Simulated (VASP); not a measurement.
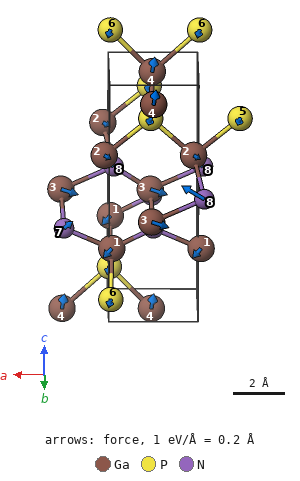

Starting geometry of a crystal of Ga2PN (a generated structure, set up in P1) with the computed forces as blue arrows. Style: ball-and-stick. Shown: the cell of the calculation, reduced to other axes, from a free direction. Lengths and directions refer to the drawn axes.

The run lets cell and atoms move.

All numbers below come from Kohn-Sham DFT of a periodic cell, PBE, VASP PAW PBE potentials, recommended in VASP.

Input file:
```
ALGO = Fast ; EDIFF = 1E-5
EDIFFG = -0.03 ; ENCUT = 520
GGA = PE ; IBRION = 2
ISIF = 3 ; ISMEAR = 0
ISYM = 0 ; KPAR = 4
LASPH = True ; LCHARG = False
LREAL = Auto ; LWAVE = False
NELM = 80 ; NSW = 110
PREC = Normal ; SIGMA = 0.15
```

Command:
```bash
cat potpaw_PBE.64/Ga_d/POTCAR potpaw_PBE.64/P/POTCAR potpaw_PBE.64/N/POTCAR > POTCAR
mpirun -np 4 vasp_std > vasp.out
```

Is this structure relaxed? If not, where do the atoms go?

It isn't relaxed: the largest force vector, on N8, is 5.40 eV/Å. The final displacements follow the starting forces only in part (cosine between the two patterns 0.78). After 33 geometry steps the energy has fallen by 208 meV per atom. Largest force component: 4.6 eV/Å at the start, 0.013 eV/Å at the end. Pressure: 6.37 GPa at the start and −0.04 GPa at the end. The largest move relative to the cell is that of N8, 0.25 Å in a general direction near [3 −1 0]. Largest moves by element: N 0.25 Å, Ga 0.19 Å, P 0.17 Å. The volume changes by +1.9 %, with a 3.509 → 3.587 Å (+2.2 %), b 3.560 → 3.586 Å (+0.7 %), c 9.965 → 9.865 Å (−1.0 %), α 90.2° → 90.0°, β 90.2° → 90.0°, γ 91.0° → 90.0°. Among the contacts that change: Ga3–N8 1.749 → 2.042 Å, Ga4–P6 2.570 → 2.308 Å, Ga3–N8 (another image) 2.298 → 2.042 Å, Ga1–N7 1.848 → 2.071 Å. Among the angles between lasting bonds that change: Ga2–N8–Ga3 119.2° → 103.9°, Ga2–N8–Ga3 91.1° → 103.9°, P6–Ga4–P6 89.3° → 101.9°. Within 0.06 Å the space group is P1 at the start and P-4m2 at the end; at a tighter tolerance it can be lower.

Run time: the PBE cell relaxation behind this (8 atoms in its input) needed 12 min of wall time on 4 MPI ranks of Intel Xeon Platinum 8259CL (Skylake/Cascade Lake). The host was shared, so the time is rough.

Refining the calculation:

There is a warning in the output of the VASP run above:

```
You have a (more or less) 'small supercell' and for smaller cells
it is recommended to use the reciprocal-space projection scheme!
The real-space optimization is not efficient for small cells and it
is also less accurate ...
Therefore, set LREAL=.FALSE. in the INCAR file.
```

LREAL = Auto evaluates the projectors on a real-space grid. That approximation is meant to save time in large cells, and LREAL = .FALSE. avoids its error.

The run was repeated with this line in the INCAR, all else as before:

```
LREAL = .FALSE.
```

The warning no longer appears.

|  | first run | second run |
| --- | --- | --- |
| relaxed length of the first cell vector (Å) | 3.586 | 3.586 |
| relaxed length of the second cell vector (Å) | 3.587 | 3.586 |
| relaxed length of the third cell vector (Å) | 9.865 | 9.866 |

Here the values hardly move, which could only be known by checking. The table's cell vectors are those of the input file, which needn't be the axes named or drawn above.

Both runs used VASP 6.6.1, the later one in a build with local bug fixes. The second took 14 min on one core of an Intel Xeon 6975P-C, on a shared host.
